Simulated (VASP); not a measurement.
# Geometry relaxation, with input and output: W (part 2 of 2)

The same run, continued: W (Im-3m, 1 atom in the cell); Kohn-Sham DFT of a periodic cell, PBE, VASP PAW PBE potentials, recommended, no spin polarisation (VASP 6.6.1); cutoff 200 eV, 18×18×18 k-mesh, Gaussian smearing of 0.1 eV. The structure derives from an entry of the Crystallography Open Database.

Geometry of the input (Å; fractional positions):
```
-1.5823  1.5823  1.5823
1.5823  -1.5823  1.5823
1.5823  1.5823  -1.5823
W  0.0000  0.0000  0.0000
```

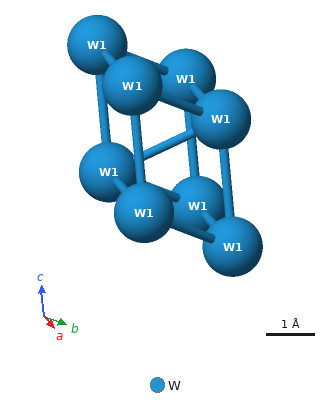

Figure 1. The geometry at step 1, counting from 0 (ball-and-stick view of the cell of the calculation, seen slightly off an axis; atoms are numbered from 1 in the order of the input).

Parts of OUTCAR, continued:
```
--------------------------------------- Ionic step        1  -------------------------------------------

 number of electron      13.9999969 magnetization

 Free energy of the ion-electron system (eV)
  ---------------------------------------------------
  ext. energy  EPLUGINS =         0.00000000
  ---------------------------------------------------
  free energy    TOTEN  =       -12.94023531 eV

  energy without entropy =      -12.93677980  energy(sigma->0) =      -12.93850756

------------------------ aborting loop because EDIFF is reached ----------------------------------------

  FORCE on cell =-STRESS in cart. coord.  units (eV):
  Direction    XX          YY          ZZ          XY          YZ          ZX
  --------------------------------------------------------------------------------------
  -------------------------------------------------------------------------------------
  Total       -0.1884343     -0.1884343     -0.1884343      0.0000000     -0.0000000      0.0000000
  in kB      -19.0505309    -19.0505309    -19.0505309      0.0000000     -0.0000000      0.0000000
  external PRESSURE =     -19.0505309 kB  Pullay stress =       0.0000000 kB

 VOLUME and BASIS-vectors are now :
 -----------------------------------------------------------------------------
  energy-cutoff  :      200.00
  volume of cell :       15.85
      direct lattice vectors                 reciprocal lattice vectors
    -1.582345000  1.582345000  1.582345000     0.000000000  0.315986716  0.315986716
     1.582345000 -1.582345000  1.582345000     0.315986716  0.000000000  0.315986716
     1.582345000  1.582345000 -1.582345000     0.315986716  0.315986716  0.000000000

 POSITION                                       TOTAL-FORCE (eV/Angst)
 -----------------------------------------------------------------------------------
      0.00000      0.00000      0.00000        -0.000000      0.000000      0.000000
 -----------------------------------------------------------------------------------
    total drift:                               -0.000000     -0.000000     -0.000000

  FREE ENERGIE OF THE ION-ELECTRON SYSTEM (eV)
  ---------------------------------------------------
  free  energy   TOTEN  =       -12.9402353108 eV

  energy  without entropy=      -12.9367798035  energy(sigma->0) =      -12.93850756

--------------------------------------- Ionic step        2  -------------------------------------------

 number of electron      13.9999986 magnetization

------------------------ aborting loop because EDIFF is reached ----------------------------------------

  FORCE on cell =-STRESS in cart. coord.  units (eV):
  Direction    XX          YY          ZZ          XY          YZ          ZX
  --------------------------------------------------------------------------------------
  -------------------------------------------------------------------------------------
  Total        0.8857764      0.8857764      0.8857764      0.0000000      0.0000000     -0.0000000
  in kB       92.0384428     92.0384428     92.0384428      0.0000000      0.0000000     -0.0000000
  external PRESSURE =      92.0384428 kB  Pullay stress =       0.0000000 kB

 VOLUME and BASIS-vectors are now :
 -----------------------------------------------------------------------------
  energy-cutoff  :      200.00
  volume of cell :       15.42
      direct lattice vectors                 reciprocal lattice vectors
    -1.567960578  1.567960578  1.567960578     0.000000000  0.318885568  0.318885568
     1.567960578 -1.567960578  1.567960578     0.318885568  0.000000000  0.318885568
     1.567960578  1.567960578 -1.567960578     0.318885568  0.318885568  0.000000000

 POSITION                                       TOTAL-FORCE (eV/Angst)
 -----------------------------------------------------------------------------------
      3.13592      0.00000      0.00000         0.000000      0.000000      0.000000
 -----------------------------------------------------------------------------------
    total drift:                                0.000000     -0.000000     -0.000000

  FREE ENERGIE OF THE ION-ELECTRON SYSTEM (eV)
  ---------------------------------------------------
  free  energy   TOTEN  =       -12.9307814697 eV

  energy  without entropy=      -12.9274224288  energy(sigma->0) =      -12.92910195

--------------------------------------- Ionic step        3  -------------------------------------------

 number of electron      13.9999971 magnetization

 Free energy of the ion-electron system (eV)
  ---------------------------------------------------
  ext. energy  EPLUGINS =         0.00000000
  ---------------------------------------------------
  free energy    TOTEN  =       -12.94069805 eV

  energy without entropy =      -12.93726678  energy(sigma->0) =      -12.93898241

 E-fermi :  11.5268     XC(G=0): -13.6752

 val. band max:       11.5264560314   @ k =  -0.1667   0.1667   0.0556
 cond. band min:      11.5412875726   @ k =   0.5000   0.5000   0.2222
 fundamental gap:      0.0148315411
 Fermi energy:        11.5267679575

 k-point     1 :       0.0000    0.0000    0.0000
  band No.  band energies     occupation
      1     -62.6550      2.00000
      2     -26.2250      2.00000
      3     -26.2250      2.00000
      4     -26.2250      2.00000
      5       1.8521      2.00000
      6      10.3325      2.00000
      7      10.3325      2.00000
      8      10.3325      2.00000
      9      13.8338      0.00000
     10      13.8338      0.00000
     11      26.1322      0.00000

 k-point     2 :       0.0556    0.0000    0.0000
  band No.  band energies     occupation
      1     -62.6504      2.00000
      2     -26.2675      2.00000
      3     -26.2382      2.00000
      4     -26.2252      2.00000
      5       2.0029      2.00000
      6      10.2411      2.00000
      7      10.3154      2.00000
      8      10.4812      2.00000
      9      13.6859      0.00000
     10      13.8366      0.00000
     11      26.2621      0.00000

 k-point     3 :       0.1111    0.0000    0.0000
  band No.  band energies     occupation
      1     -62.6386      2.00000
      2     -26.3891      2.00000
      3     -26.2760      2.00000
      4     -26.2257      2.00000
      5       2.4382      2.00000
      6       9.9788      2.00000
      7      10.1932      2.00000
      8      10.8952      2.00000
      9      13.3618      0.00000
     10      13.8269      0.00000
     11      26.5875      0.00000

 k-point     4 :       0.1667    0.0000    0.0000
  band No.  band energies     occupation
      1     -62.6203      2.00000
      2     -26.5720      2.00000
      3     -26.3338      2.00000
      4     -26.2265      2.00000
      5       3.1040      2.00000
      6       9.6107      2.00000
      7       9.9919      2.00000
      8      11.5851      0.40978
      9      13.1150      0.00000
     10      13.8602      0.00000
     11      26.8784      0.00000

 k-point     5 :       0.2222    0.0000    0.0000
  band No.  band energies     occupation
      1     -62.5982      2.00000
      2     -26.7910      2.00000
      3     -26.4039      2.00000
      4     -26.2278      2.00000
      5       3.8919      2.00000
      6       9.1812      2.00000
      7       9.7351      2.00000
      8      12.5215      0.00000
      9      13.1157      0.00000
     10      13.9322      0.00000
     11      26.7113      0.00000

 [... the levels of 18 k-points are left out ...]

 k-point    24 :       0.3889    0.1111    0.0000
  band No.  band energies     occupation
      1     -62.5170      2.00000
      2     -27.4526      2.00000
      3     -26.6847      2.00000
      4     -26.2902      2.00000
      5       5.6553      2.00000
      6       8.0878      2.00000
      7      10.9416      2.00000
      8      13.5744      0.00000
      9      14.9363      0.00000
     10      18.0057      0.00000
     11      22.5365      0.00000

 [... further k-points ...]

------------------------ aborting loop because EDIFF is reached ----------------------------------------

  FORCE on cell =-STRESS in cart. coord.  units (eV):
  Direction    XX          YY          ZZ          XY          YZ          ZX
  --------------------------------------------------------------------------------------
  -------------------------------------------------------------------------------------
  Total       -0.0009870     -0.0009870     -0.0009870      0.0000000      0.0000000     -0.0000000
  in kB       -0.1002688     -0.1002688     -0.1002688      0.0000000      0.0000000     -0.0000000
  external PRESSURE =      -0.1002688 kB  Pullay stress =       0.0000000 kB

 VOLUME and BASIS-vectors are now :
 -----------------------------------------------------------------------------
  energy-cutoff  :      200.00
  volume of cell :       15.77
      direct lattice vectors                 reciprocal lattice vectors
    -1.579798118  1.579798118  1.579798118     0.000000000  0.316496136  0.316496136
     1.579798118 -1.579798118  1.579798118     0.316496136  0.000000000  0.316496136
     1.579798118  1.579798118 -1.579798118     0.316496136  0.316496136  0.000000000

 POSITION                                       TOTAL-FORCE (eV/Angst)
 -----------------------------------------------------------------------------------
     -0.00000      0.00000      0.00000         0.000000      0.000000      0.000000
 -----------------------------------------------------------------------------------
    total drift:                               -0.000000     -0.000000     -0.000000

  FREE ENERGIE OF THE ION-ELECTRON SYSTEM (eV)
  ---------------------------------------------------
  free  energy   TOTEN  =       -12.9406980485 eV

  energy  without entropy=      -12.9372667753  energy(sigma->0) =      -12.93898241

 reached required accuracy - stopping structural energy minimisation
```

CONTCAR:
```
W
   1.00000000000000
    -1.5797981178633995    1.5797981178633995    1.5797981178633995
     1.5797981178633995   -1.5797981178633995    1.5797981178633995
     1.5797981178633995    1.5797981178633995   -1.5797981178633995
  W
     1
Direct
     0.0000000000000000    0.0000000000000000    0.0000000000000000

  0.00000000E+00  0.00000000E+00  0.00000000E+00
```

Trajectory as extended XYZ (Å, eV, eV/Å), 3 frames, from step=0 to step=2:
```
1
Lattice="-1.5823 1.5823 1.5823 1.5823 -1.5823 1.5823 1.5823 1.5823 -1.5823" Properties=species:S:1:pos:R:3:forces:R:3 step=0 energy=-12.94024
W     0.0000    0.0000    0.0000    0.0000   0.0000   0.0000
1
Lattice="-1.5680 1.5680 1.5680 1.5680 -1.5680 1.5680 1.5680 1.5680 -1.5680" Properties=species:S:1:pos:R:3:forces:R:3 step=1 energy=-12.93078
W     3.1359    0.0000    0.0000    0.0000   0.0000   0.0000
1
Lattice="-1.5798 1.5798 1.5798 1.5798 -1.5798 1.5798 1.5798 1.5798 -1.5798" Properties=species:S:1:pos:R:3:forces:R:3 step=2 energy=-12.94070
W     0.0000    0.0000    0.0000    0.0000   0.0000   0.0000
```

Results in brief:

```tsv
quantity	value
outcome	converged
space group (tolerance 0.01 Å)	Im-3m (229)
electrons treated	14
free energy	−12.9407 eV
gap on the k-point mesh	none (metallic)
pressure	−0.01 GPa
final volume	15.77 Å³
largest force (length of the vector) at the end	under 0.001 eV/Å
final cell	a = 2.736 Å, b = 2.736 Å, c = 2.736 Å, α = 109.47°, β = 109.47°, γ = 109.47°
wall time	16 s
peak memory	0.11 GiB
```

Spin–orbit coupling is left out, which matters for W.

Hardware: one MPI rank of Intel Xeon Platinum 8488C (Sapphire Rapids). The host was shared with other jobs.

A closer look at the VASP input:

A setting needs another look in the VASP run above. ENCUT = 200 eV lies below the default cutoff (ENMAX) of the W_sv potential. An incomplete basis shows most in the stress, where it acts as a false pressure (Pulay stress), and so also in a relaxed cell. The usual choice for stresses is about 1.3 times the largest ENMAX.

So the calculation was run again with this line in the INCAR, all else as before:

```
ENCUT = 300
```

|  | first run | second run |
| --- | --- | --- |
| relaxed volume per atom (Å³) | 15.77 | 16.11 |
| relaxed length of the first cell vector (Å) | 2.736 | 2.756 |

With the change the relaxed volume per atom grows by 0.34 Å³ (2.2 %). As far as this setting goes, the second run's values are the better ones. The other settings and the input cell are as before, and weren't tested.

Both runs used VASP 6.6.1, the later one in a build with local bug fixes that don't change this comparison. The second took 24 s on one core of an Intel Xeon Platinum 8375C, on a shared host.

The run was launched with:

```sh
cat potpaw_PBE.64/W_sv/POTCAR > POTCAR
mpirun -np 1 vasp_std > vasp.out
```
